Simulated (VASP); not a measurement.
## Geometry relaxation, with input and output: NaCl (part 4 of 5)

The same run, continued: NaCl (slab, 10 atoms in the cell); Kohn-Sham DFT of a periodic cell, PBE, VASP PAW PBE potentials, recommended, no spin polarisation (VASP 6.6.1); cutoff 230 eV, 7×5×1 k-mesh, Gaussian smearing of 0.03 eV. 

Geometry of the input (Å; fractional positions):
```
3.8307  0.0000  0.0000
0.0000  5.4174  0.0000
0.0000  0.0000  21.6613
Na 0.0000  0.0000  0.3232
Na 0.5000  0.5000  0.4116
Na 1.0000  0.0000  0.5000
Na 0.5000  0.5000  0.5884
Na 1.0000  0.0000  0.6768
Cl 0.0000  0.5000  0.3232
Cl 0.5000  0.0000  0.4116
Cl 0.0000  0.5000  0.5000
Cl 0.5000  0.0000  0.5884
Cl 1.0000  0.5000  0.6768
```

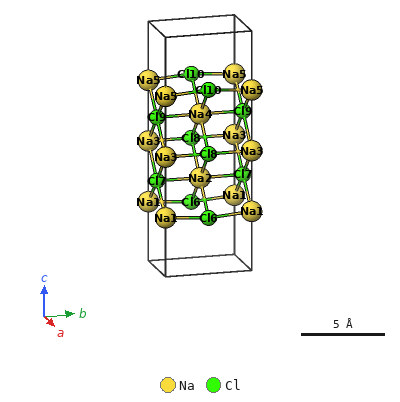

Fig. 1: The geometry at step 5, counting from 0 (ball-and-stick view of the cell of the calculation, with the vacuum cut short, seen slightly off an axis; atoms are numbered from 1 in the order of the input).

Parts of OUTCAR, continued
```
 k-point     2 :       0.1429    0.0000    0.0000
  band No.  band energies     occupation
      1     -25.2237      2.00000
      2     -25.2219      2.00000
      3     -25.2186      2.00000
      4     -25.2156      2.00000
      5     -25.1512      2.00000
      6     -25.1501      2.00000
      7     -24.6856      2.00000
      8     -24.6794      2.00000
      9     -24.6631      2.00000
     10     -24.4797      2.00000
     11     -24.4766      2.00000
     12     -24.4670      2.00000
     13     -24.4661      2.00000
     14     -24.4523      2.00000
     15     -24.4492      2.00000
     16     -16.5261      2.00000
     17     -16.4423      2.00000
     18     -16.0007      2.00000
     19     -15.6179      2.00000
     20     -15.6174      2.00000
     21      -5.2723      2.00000
     22      -5.2349      2.00000
     23      -4.9563      2.00000
     24      -4.9320      2.00000
     25      -4.7268      2.00000
     26      -4.5251      2.00000
     27      -4.2957      2.00000
     28      -4.2464      2.00000
     29      -4.0122      2.00000
     30      -4.0097      2.00000
     31      -3.8605      2.00000
     32      -3.7615      2.00000
     33      -3.7600      2.00000
     34      -3.4100      2.00000
     35      -3.3863      2.00000
     36       1.4390      0.00000
     37       1.6494      0.00000
     38       2.8032      0.00000
     39       3.3370      0.00000
     40       3.6994      0.00000
     41       4.2707      0.00000
     42       4.4187      0.00000

 k-point     3 :       0.2857    0.0000    0.0000
  band No.  band energies     occupation
      1     -25.2268      2.00000
      2     -25.2267      2.00000
      3     -25.2177      2.00000
      4     -25.2156      2.00000
      5     -25.1531      2.00000
      6     -25.1517      2.00000
      7     -24.6906      2.00000
      8     -24.6780      2.00000
      9     -24.6646      2.00000
     10     -24.4815      2.00000
     11     -24.4782      2.00000
     12     -24.4721      2.00000
     13     -24.4701      2.00000
     14     -24.4501      2.00000
     15     -24.4491      2.00000
     16     -16.4382      2.00000
     17     -16.3859      2.00000
     18     -15.9664      2.00000
     19     -15.5701      2.00000
     20     -15.5700      2.00000
     21      -5.2476      2.00000
     22      -5.1753      2.00000
     23      -5.0539      2.00000
     24      -5.0409      2.00000
     25      -4.8070      2.00000
     26      -4.7933      2.00000
     27      -4.3663      2.00000
     28      -4.2734      2.00000
     29      -4.2209      2.00000
     30      -4.0134      2.00000
     31      -3.9707      2.00000
     32      -3.8734      2.00000
     33      -3.8505      2.00000
     34      -3.7830      2.00000
     35      -3.7043      2.00000
     36       2.2006      0.00000
     37       2.2991      0.00000
     38       3.4823      0.00000
     39       3.8861      0.00000
     40       4.2105      0.00000
     41       4.6554      0.00000
     42       4.6584      0.00000

 k-point     4 :       0.4286    0.0000    0.0000
  band No.  band energies     occupation
      1     -25.2346      2.00000
      2     -25.2344      2.00000
      3     -25.2154      2.00000
      4     -25.2150      2.00000
      5     -25.1529      2.00000
      6     -25.1523      2.00000
      7     -24.6992      2.00000
      8     -24.6760      2.00000
      9     -24.6646      2.00000
     10     -24.4819      2.00000
     11     -24.4807      2.00000
     12     -24.4785      2.00000
     13     -24.4781      2.00000
     14     -24.4484      2.00000
     15     -24.4471      2.00000
     16     -16.3627      2.00000
     17     -16.3394      2.00000
     18     -15.9414      2.00000
     19     -15.5315      2.00000
     20     -15.5310      2.00000
     21      -5.4902      2.00000
     22      -5.4286      2.00000
     23      -5.3418      2.00000
     24      -4.8341      2.00000
     25      -4.7467      2.00000
     26      -4.6673      2.00000
     27      -4.6306      2.00000
     28      -4.2838      2.00000
     29      -4.2165      2.00000
     30      -4.0938      2.00000
     31      -4.0889      2.00000
     32      -4.0419      2.00000
     33      -4.0414      2.00000
     34      -3.7371      2.00000
     35      -3.6880      2.00000
     36       3.1699      0.00000
     37       3.2446      0.00000
     38       4.0859      0.00000
     39       4.2615      0.00000
     40       4.4529      0.00000
     41       4.5721      0.00000
     42       4.6990      0.00000

 k-point     5 :       0.0000    0.2000    0.0000
  band No.  band energies     occupation
      1     -25.2209      2.00000
      2     -25.2205      2.00000
      3     -25.2194      2.00000
      4     -25.2174      2.00000
      5     -25.1528      2.00000
      6     -25.1509      2.00000
      7     -24.6838      2.00000
      8     -24.6803      2.00000
      9     -24.6647      2.00000
     10     -24.4797      2.00000
     11     -24.4796      2.00000
     12     -24.4656      2.00000
     13     -24.4641      2.00000
     14     -24.4531      2.00000
     15     -24.4499      2.00000
     16     -16.5346      2.00000
     17     -16.4520      2.00000
     18     -16.0245      2.00000
     19     -15.6343      2.00000
     20     -15.6341      2.00000
     21      -5.4968      2.00000
     22      -5.3343      2.00000
     23      -5.2559      2.00000
     24      -4.9042      2.00000
     25      -4.4989      2.00000
     26      -4.2618      2.00000
     27      -4.2071      2.00000
     28      -4.1467      2.00000
     29      -4.1429      2.00000
     30      -3.9625      2.00000
     31      -3.8141      2.00000
     32      -3.7788      2.00000
     33      -3.6001      2.00000
     34      -3.1555      2.00000
     35      -3.1553      2.00000
     36       1.4788      0.00000
     37       1.6708      0.00000
     38       2.7214      0.00000
     39       3.2792      0.00000
     40       3.6126      0.00000
     41       4.0758      0.00000
     42       4.2217      0.00000

 [... the levels of 6 k-points are left out ...]

 k-point    12 :       0.4286    0.4000    0.0000
  band No.  band energies     occupation
      1     -25.2313      2.00000
      2     -25.2312      2.00000
      3     -25.2151      2.00000
      4     -25.2132      2.00000
      5     -25.1506      2.00000
      6     -25.1500      2.00000
      7     -24.6962      2.00000
      8     -24.6748      2.00000
      9     -24.6636      2.00000
     10     -24.4795      2.00000
     11     -24.4785      2.00000
     12     -24.4774      2.00000
     13     -24.4741      2.00000
     14     -24.4473      2.00000
     15     -24.4461      2.00000
     16     -16.3328      2.00000
     17     -16.3129      2.00000
     18     -15.9182      2.00000
     19     -15.5075      2.00000
     20     -15.5069      2.00000
     21      -5.6719      2.00000
     22      -5.4297      2.00000
     23      -5.4136      2.00000
     24      -5.0484      2.00000
     25      -5.0288      2.00000
     26      -4.6724      2.00000
     27      -4.4542      2.00000
     28      -4.4113      2.00000
     29      -4.2804      2.00000
     30      -4.0813      2.00000
     31      -4.0758      2.00000
     32      -4.0638      2.00000
     33      -3.9808      2.00000
     34      -3.7818      2.00000
     35      -3.6965      2.00000
     36       3.1452      0.00000
     37       3.3948      0.00000
     38       3.9205      0.00000
     39       4.4653      0.00000
     40       4.5140      0.00000
     41       4.9952      0.00000
     42       5.1424      0.00000

------------------------ aborting loop because EDIFF is reached ----------------------------------------

 vacuum level on the upper side and lower side of the slab       (xc-potential included)        -0.305        -0.305

  FORCE on cell =-STRESS in cart. coord.  units (eV):
  Direction    XX          YY          ZZ          XY          YZ          ZX
  --------------------------------------------------------------------------------------
  -------------------------------------------------------------------------------------
  Total       -8.4007948    -10.5307989    -12.2385666      0.0000000      0.0000000      0.0000000
  in kB      -29.9423502    -37.5341708    -43.6210446      0.0000000      0.0000000      0.0000000
  external PRESSURE =     -37.0325219 kB  Pullay stress =       0.0000000 kB

 VOLUME and BASIS-vectors are now :
 -----------------------------------------------------------------------------
  energy-cutoff  :      230.00
  volume of cell :      449.52
      direct lattice vectors                 reciprocal lattice vectors
     3.830652020  0.000000000  0.000000000     0.261052164  0.000000000  0.000000000
     0.000000000  5.417360000  0.000000000     0.000000000  0.184591757  0.000000000
     0.000000000  0.000000000 21.661307900     0.000000000  0.000000000  0.046165264

 POSITION                                       TOTAL-FORCE (eV/Angst)
 -----------------------------------------------------------------------------------
      0.00000      5.41736      6.81854        -0.000000     -0.000000     -0.000168
      1.91533      2.70868      8.65052        -0.000000     -0.000000      0.005349
      0.00000      5.41736     10.83065        -0.000000     -0.000000      0.000000
      1.91533      2.70868     13.01079        -0.000000     -0.000000     -0.005349
      0.00000      0.00000     14.84276        -0.000000      0.000000      0.000168
      0.00000      2.70868      6.60991         0.000000     -0.000000      0.005073
      1.91533      0.00000      8.75259        -0.000000      0.000000      0.000014
      0.00000      2.70868     10.83065        -0.000000     -0.000000      0.000000
      1.91533      5.41736     12.90872        -0.000000      0.000000     -0.000014
      3.83065      2.70868     15.05140        -0.000000      0.000000     -0.005073
 -----------------------------------------------------------------------------------
    total drift:                                0.000000      0.000000      0.000000

  FREE ENERGIE OF THE ION-ELECTRON SYSTEM (eV)
  ---------------------------------------------------
  free  energy   TOTEN  =       -32.5465633817 eV

  energy  without entropy=      -32.5465633817  energy(sigma->0) =      -32.54656338

 reached required accuracy - stopping structural energy minimisation

 vacuum level on the upper side and lower side of the slab         2.733         2.733
```

CONTCAR
```
NaCl
   1.00000000000000
     3.8306520200000000    0.0000000000000000    0.0000000000000000
     0.0000000000000000    5.4173600000000004    0.0000000000000000
     0.0000000000000000    0.0000000000000000   21.6613079000000006
  Na              Cl
     5     5
Direct
     0.0000000000000000    1.0000000000000000    0.3147798832849908
     0.5000000000000000    0.5000000000000000    0.3993536734134663
     0.0000000000000000    1.0000000000000000    0.5000000000000000
     0.5000000000000000    0.5000000000000000    0.6006463265865334
     0.0000000000000000    0.0000000000000000    0.6852201167150090
     0.0000000000000000    0.5000000000000000    0.3051481104046848
     0.5000000000000000    0.0000000000000000    0.4040657096485045
     0.0000000000000000    0.5000000000000000    0.5000000000000000
     0.5000000000000000    1.0000000000000000    0.5959342903514954
     1.0000000000000000    0.5000000000000000    0.6948518895953151

  0.00000000E+00  0.00000000E+00  0.00000000E+00
  0.00000000E+00  0.00000000E+00  0.00000000E+00
  0.00000000E+00  0.00000000E+00  0.00000000E+00
  0.00000000E+00  0.00000000E+00  0.00000000E+00
  0.00000000E+00  0.00000000E+00  0.00000000E+00
  0.00000000E+00  0.00000000E+00  0.00000000E+00
  0.00000000E+00  0.00000000E+00  0.00000000E+00
  0.00000000E+00  0.00000000E+00  0.00000000E+00
  0.00000000E+00  0.00000000E+00  0.00000000E+00
  0.00000000E+00  0.00000000E+00  0.00000000E+00
```

Trajectory as extended XYZ (Å, eV, eV/Å), 17 frames, from step=0 to step=16
```
10
Lattice="3.8307 0.0000 0.0000 0.0000 5.4174 0.0000 0.0000 0.0000 21.6613" Properties=species:S:1:pos:R:3:forces:R:3 step=0 energy=-32.35533
Na    0.0000    0.0000    7.0000    0.0000   0.0000   0.0859
Na    1.9153    2.7087    8.9153    0.0000   0.0000  -0.1570
Na    0.0000    0.0000   10.8307    0.0000   0.0000   0.0000
Na    1.9153    2.7087   12.7460    0.0000   0.0000   0.1570
Na    0.0000    0.0000   14.6613    0.0000   0.0000  -0.0859
Cl    0.0000    2.7087    7.0000    0.0000   0.0000  -0.4061
Cl    1.9153    0.0000    8.9153    0.0000   0.0000  -0.1929
Cl    0.0000    2.7087   10.8307    0.0000   0.0000   0.0000
Cl    1.9153    0.0000   12.7460    0.0000   0.0000   0.1929
Cl    0.0000    2.7087   14.6613    0.0000   0.0000   0.4061
10
Lattice="3.8307 0.0000 0.0000 0.0000 5.4174 0.0000 0.0000 0.0000 21.6613" Properties=species:S:1:pos:R:3:forces:R:3 step=1 energy=-32.37649
Na    0.0000    0.0000    7.0041    0.0000   0.0000   0.0435
Na    1.9153    2.7087    8.9078    0.0000   0.0000  -0.1681
Na    3.8307    0.0000   10.8307    0.0000   0.0000   0.0000
Na    1.9153    2.7087   12.7536    0.0000   0.0000   0.1681
Na    3.8307    0.0000   14.6572    0.0000   0.0000  -0.0435
Cl    0.0000    2.7087    6.9804    0.0000   0.0000  -0.3605
Cl    1.9153    0.0000    8.9060    0.0000   0.0000  -0.1458
Cl    3.8307    2.7087   10.8307    0.0000   0.0000   0.0000
Cl    1.9153    0.0000   12.7553    0.0000   0.0000   0.1458
Cl    3.8307    2.7087   14.6809    0.0000   0.0000   0.3605
10
Lattice="3.8307 0.0000 0.0000 0.0000 5.4174 0.0000 0.0000 0.0000 21.6613" Properties=species:S:1:pos:R:3:forces:R:3 step=2 energy=-32.42324
Na    0.0000    0.0000    7.0166    0.0000   0.0000  -0.0889
Na    1.9153    2.7087    8.8850    0.0000   0.0000  -0.2113
Na    0.0000    0.0000   10.8307    0.0000   0.0000   0.0000
Na    1.9153    2.7087   12.7763    0.0000   0.0000   0.2113
Na    0.0000    0.0000   14.6447    0.0000   0.0000   0.0889
Cl    0.0000    2.7087    6.9216    0.0000   0.0000  -0.2290
Cl    1.9153    0.0000    8.8781    0.0000   0.0000  -0.0031
Cl    0.0000    2.7087   10.8307    0.0000   0.0000   0.0000
Cl    1.9153    0.0000   12.7832    0.0000   0.0000   0.0031
Cl    0.0000    2.7087   14.7397    0.0000   0.0000   0.2290
10
Lattice="3.8307 0.0000 0.0000 0.0000 5.4174 0.0000 0.0000 0.0000 21.6613" Properties=species:S:1:pos:R:3:forces:R:3 step=3 energy=-32.44384
Na    0.0000    0.0000    7.0415    0.0000   0.0000  -0.3737
Na    1.9153    2.7087    8.8396    0.0000   0.0000  -0.2998
Na    3.8307    0.0000   10.8307    0.0000   0.0000   0.0000
Na    1.9153    2.7087   12.8217    0.0000   0.0000   0.2998
Na    3.8307    0.0000   14.6198    0.0000   0.0000   0.3737
Cl    0.0000    2.7087    6.8041    0.0000   0.0000   0.0192
Cl    1.9153    0.0000    8.8223    0.0000   0.0000   0.2878
Cl    3.8307    2.7087   10.8307    0.0000   0.0000   0.0000
Cl    1.9153    0.0000   12.8390    0.0000   0.0000  -0.2878
Cl    3.8307    2.7087   14.8572    0.0000   0.0000  -0.0192
10
Lattice="3.8307 0.0000 0.0000 0.0000 5.4174 0.0000 0.0000 0.0000 21.6613" Properties=species:S:1:pos:R:3:forces:R:3 step=4 energy=-32.44785
Na    0.0000    0.0000    7.0343    0.0000   0.0000  -0.2891
Na    1.9153    2.7087    8.8527    0.0000   0.0000  -0.2801
Na    0.0000    0.0000   10.8307    0.0000   0.0000   0.0000
Na    1.9153    2.7087   12.8086    0.0000   0.0000   0.2801
Na    0.0000    0.0000   14.6270    0.0000   0.0000   0.2891
Cl    0.0000    2.7087    6.8380    0.0000   0.0000  -0.0498
Cl    1.9153    0.0000    8.8384    0.0000   0.0000   0.2027
Cl    0.0000    2.7087   10.8307    0.0000   0.0000   0.0000
Cl    1.9153    0.0000   12.8229    0.0000   0.0000  -0.2027
Cl    0.0000    2.7087   14.8233    0.0000   0.0000   0.0498
10
Lattice="3.8307 0.0000 0.0000 0.0000 5.4174 0.0000 0.0000 0.0000 21.6613" Properties=species:S:1:pos:R:3:forces:R:3 step=5 energy=-32.47421
Na    0.0000    0.0000    7.0189    0.0000   0.0000  -0.2486
Na    1.9153    2.7087    8.8227    0.0000   0.0000  -0.2057
Na    0.0000    0.0000   10.8307    0.0000   0.0000   0.0000
Na    1.9153    2.7087   12.8386    0.0000   0.0000   0.2057
Na    0.0000    0.0000   14.6424    0.0000   0.0000   0.2486
Cl    0.0000    2.7087    6.8089    0.0000   0.0000  -0.0407
Cl    1.9153    0.0000    8.8408    0.0000   0.0000   0.1408
Cl    0.0000    2.7087   10.8307    0.0000   0.0000   0.0000
Cl    1.9153    5.4174   12.8205    0.0000   0.0000  -0.1408
Cl    0.0000    2.7087   14.8524    0.0000   0.0000   0.0407
10
Lattice="3.8307 0.0000 0.0000 0.0000 5.4174 0.0000 0.0000 0.0000 21.6613" Properties=species:S:1:pos:R:3:forces:R:3 step=6 energy=-32.51735
Na    0.0000    0.0000    6.9756    0.0000   0.0000  -0.1488
Na    1.9153    2.7087    8.7379    0.0000   0.0000  -0.0509
Na    0.0000    0.0000   10.8307    0.0000   0.0000   0.0000
Na    1.9153    2.7087   12.9234    0.0000   0.0000   0.0509
Na    0.0000    0.0000   14.6857    0.0000   0.0000   0.1488
Cl    0.0000    2.7087    6.7265    0.0000   0.0000  -0.0134
Cl    1.9153    0.0000    8.8476    0.0000   0.0000  -0.0308
Cl    0.0000    2.7087   10.8307    0.0000   0.0000   0.0000
Cl    1.9153    0.0000   12.8137    0.0000   0.0000   0.0308
Cl    0.0000    2.7087   14.9348    0.0000   0.0000   0.0134
10
Lattice="3.8307 0.0000 0.0000 0.0000 5.4174 0.0000 0.0000 0.0000 21.6613" Properties=species:S:1:pos:R:3:forces:R:3 step=7 energy=-32.48845
Na    3.8307    0.0000    6.8888    0.0000   0.0000   0.0226
Na    1.9153    2.7087    8.5684    0.0000   0.0000   0.2107
Na    0.0000    0.0000   10.8307    0.0000   0.0000   0.0000
Na    1.9153    2.7087   13.0929    0.0000   0.0000  -0.2107
Na    0.0000    0.0000   14.7725    0.0000   0.0000  -0.0226
Cl    0.0000    2.7087    6.5619    0.0000   0.0000   0.0385
Cl    1.9153    0.0000    8.8612    0.0000   0.0000  -0.3562
Cl    0.0000    2.7087   10.8307    0.0000   0.0000   0.0000
Cl    1.9153    5.4174   12.8001    0.0000   0.0000   0.3562
Cl    0.0000    2.7087   15.0995    0.0000   0.0000  -0.0385
10
Lattice="3.8307 0.0000 0.0000 0.0000 5.4174 0.0000 0.0000 0.0000 21.6613" Properties=species:S:1:pos:R:3:forces:R:3 step=8 energy=-32.52367
Na    0.0000    0.0000    6.9476    0.0000   0.0000  -0.1013
Na    1.9153    2.7087    8.6832    0.0000   0.0000   0.0498
Na    0.0000    0.0000   10.8307    0.0000   0.0000   0.0000
Na    1.9153    2.7087   12.9781    0.0000   0.0000  -0.0498
Na    0.0000    0.0000   14.7137    0.0000   0.0000   0.1013
Cl    0.0000    2.7087    6.6734    0.0000   0.0000   0.0031
Cl    1.9153    0.0000    8.8520    0.0000   0.0000  -0.1391
Cl    0.0000    2.7087   10.8307    0.0000   0.0000   0.0000
Cl    1.9153    0.0000   12.8093    0.0000   0.0000   0.1391
Cl    0.0000    2.7087   14.9879    0.0000   0.0000  -0.0031
10
Lattice="3.8307 0.0000 0.0000 0.0000 5.4174 0.0000 0.0000 0.0000 21.6613" Properties=species:S:1:pos:R:3:forces:R:3 step=9 energy=-32.53139
Na    3.8307    0.0000    6.9270    0.0000   0.0000  -0.0885
Na    1.9153    2.7087    8.6774    0.0000   0.0000   0.0394
Na    0.0000    0.0000   10.8307    0.0000   0.0000   0.0000
Na    1.9153    2.7087   12.9839    0.0000   0.0000  -0.0394
Na    0.0000    0.0000   14.7343    0.0000   0.0000   0.0885
Cl    0.0000    2.7087    6.6614    0.0000   0.0000   0.0076
Cl    1.9153    0.0000    8.8337    0.0000   0.0000  -0.1044
Cl    0.0000    2.7087   10.8307    0.0000   0.0000   0.0000
Cl    1.9153    5.4174   12.8276    0.0000   0.0000   0.1044
Cl    3.8307    2.7087   14.9999    0.0000   0.0000  -0.0076
10
Lattice="3.8307 0.0000 0.0000 0.0000 5.4174 0.0000 0.0000 0.0000 21.6613" Properties=species:S:1:pos:R:3:forces:R:3 step=10 energy=-32.54379
Na    0.0000    5.4174    6.8668    0.0000   0.0000  -0.0546
Na    1.9153    2.7087    8.6604    0.0000   0.0000   0.0076
Na    0.0000    5.4174   10.8307    0.0000   0.0000   0.0000
Na    1.9153    2.7087   13.0009    0.0000   0.0000  -0.0076
Na    0.0000    0.0000   14.7945    0.0000   0.0000   0.0546
Cl    0.0000    2.7087    6.6265    0.0000   0.0000   0.0201
Cl    1.9153    5.4174    8.7803    0.0000   0.0000  -0.0115
Cl    0.0000    2.7087   10.8307    0.0000   0.0000   0.0000
Cl    1.9153    0.0000   12.8811    0.0000   0.0000   0.0115
Cl    0.0000    2.7087   15.0348    0.0000   0.0000  -0.0201
```

(Continued in part 5 of 5.)

The PBE relaxation behind this (10 atoms in its input) took 4.3 min of wall time on 4 MPI ranks of Intel Xeon Platinum 8488C (Sapphire Rapids). The command was `mpirun -np 4 vasp_std > vasp.out`. The host was shared with other jobs, which can slow a run.

A second look at the settings:

A setting needs another look in the VASP run above. ENCUT = 230 eV lies below the default cutoff (ENMAX) of the Na_pv potential. An incomplete basis shows most in the stress, where it acts as a false pressure (Pulay stress), and so also in a relaxed cell. The usual choice for stresses is about 1.3 times the largest ENMAX.

So the calculation was run again with this line in the INCAR, and nothing else changed:

```
ENCUT = 340
```

|  | first run | second run |
| --- | --- | --- |
| pressure (GPa) | -3.70 | 0.58 |

With the change the pressure rises by 4.28 GPa. As far as this setting goes, the second run's values are the better ones. The other settings and the input cell are as before, and weren't tested.

Both runs used VASP 6.6.1, the later one in a build with local bug fixes that don't change this comparison. The second took 26 min on one core of an Intel Xeon Platinum 8375C, on a shared host.
